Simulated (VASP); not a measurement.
## Geometry relaxation, with input and output: Re (part 5 of 5)

Re (slab, 5 atoms in the cell); Kohn-Sham DFT of a periodic cell, PBE with D4, VASP PAW PBE potentials, recommended, no spin polarisation (VASP 6.6.1); cutoff 520 eV, 11×11×1 k-mesh, Gaussian smearing of 0.05 eV. The structure derives from an entry of the Crystallography Open Database. It belongs to a series of runs on one base structure; here: the (1 1 1) slab of Re, cut from the database cell, not relaxed.

Geometry of the input (Å; fractional positions):
```
2.7931  -0.0000  0.0000
-1.3965  2.4189  -0.0000
0.0000  0.0000  24.1221
Re 0.6667  0.3333  0.3109
Re 0.3333  0.6667  0.4055
Re 0.0000  0.0000  0.5000
Re 0.6667  0.3333  0.5945
Re 0.3333  0.6667  0.6891
```

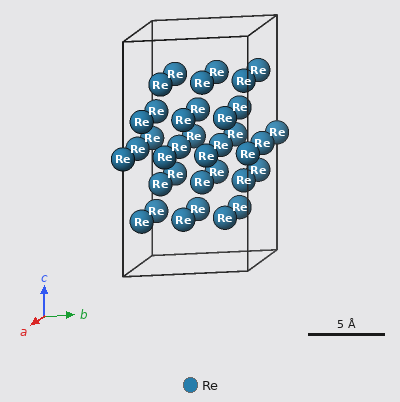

The structure as given in the input (spheres-only view of the 2 × 3 repeat of the cell, with the vacuum cut short, seen slightly off an axis).

### Results in brief

```json
{"quantity": "outcome", "value": "converged"}
{"quantity": "electrons treated", "value": "35"}
{"quantity": "free energy", "value": "−62.3429 eV"}
{"quantity": "dispersion energy", "value": "−2.8097 eV"}
{"quantity": "Fermi energy", "value": "0.936 eV"}
{"quantity": "gap on the k-point mesh", "value": "none (metallic)"}
{"quantity": "final volume", "value": "162.97 Å³"}
{"quantity": "largest force (length of the vector) at the end, held atoms and coordinates included", "value": "1.530 eV/Å"}
{"quantity": "hardware", "value": "1 thread of Intel Xeon (Sapphire Rapids), 64 GiB of memory available, shared host"}
{"quantity": "wall time", "value": "21 min"}
{"quantity": "peak memory", "value": "0.34 GiB"}
```

Spin–orbit coupling is left out, which matters for Re.

Refining the calculation:

There is a warning in the output of the VASP run above:

```
Your highest band is occupied at some k-points! Unless you are
performing a calculation for an insulator or semiconductor, without
unoccupied bands, you have included TOO FEW BANDS!! Please increase
the parameter NBANDS in file INCAR to ensure that the highest band
is unoccupied at all k-points. It is always recommended to include
a few unoccupied bands to accelerate the convergence of
molecular-dynamics runs (even for insulators or semiconductors),
since the presence of unoccupied bands improves wavefunction
prediction and helps to suppress 'band-crossings'.
```

With 21 bands the highest one wasn't always empty. A run without an empty band can't tell whether further states should be occupied, and if they should, its results are off.

The run was repeated with this line in the INCAR, all else as before:

```
NBANDS = 30
```

The warning no longer appears.

|  | first run | second run |
| --- | --- | --- |
| energy per atom, σ → 0 (eV) | -12.4679 | -12.4679 |

Here the values hardly move, which could only be known by checking.

Both runs used VASP 6.6.1, the later one in a build with local bug fixes. The second took 20 min on one core of an Intel Xeon Platinum 8375C, on a shared host.

The calculation was started with:

```sh
cat potpaw_PBE.64/Re/POTCAR > POTCAR
mpirun -np 1 vasp_std > vasp.out
```
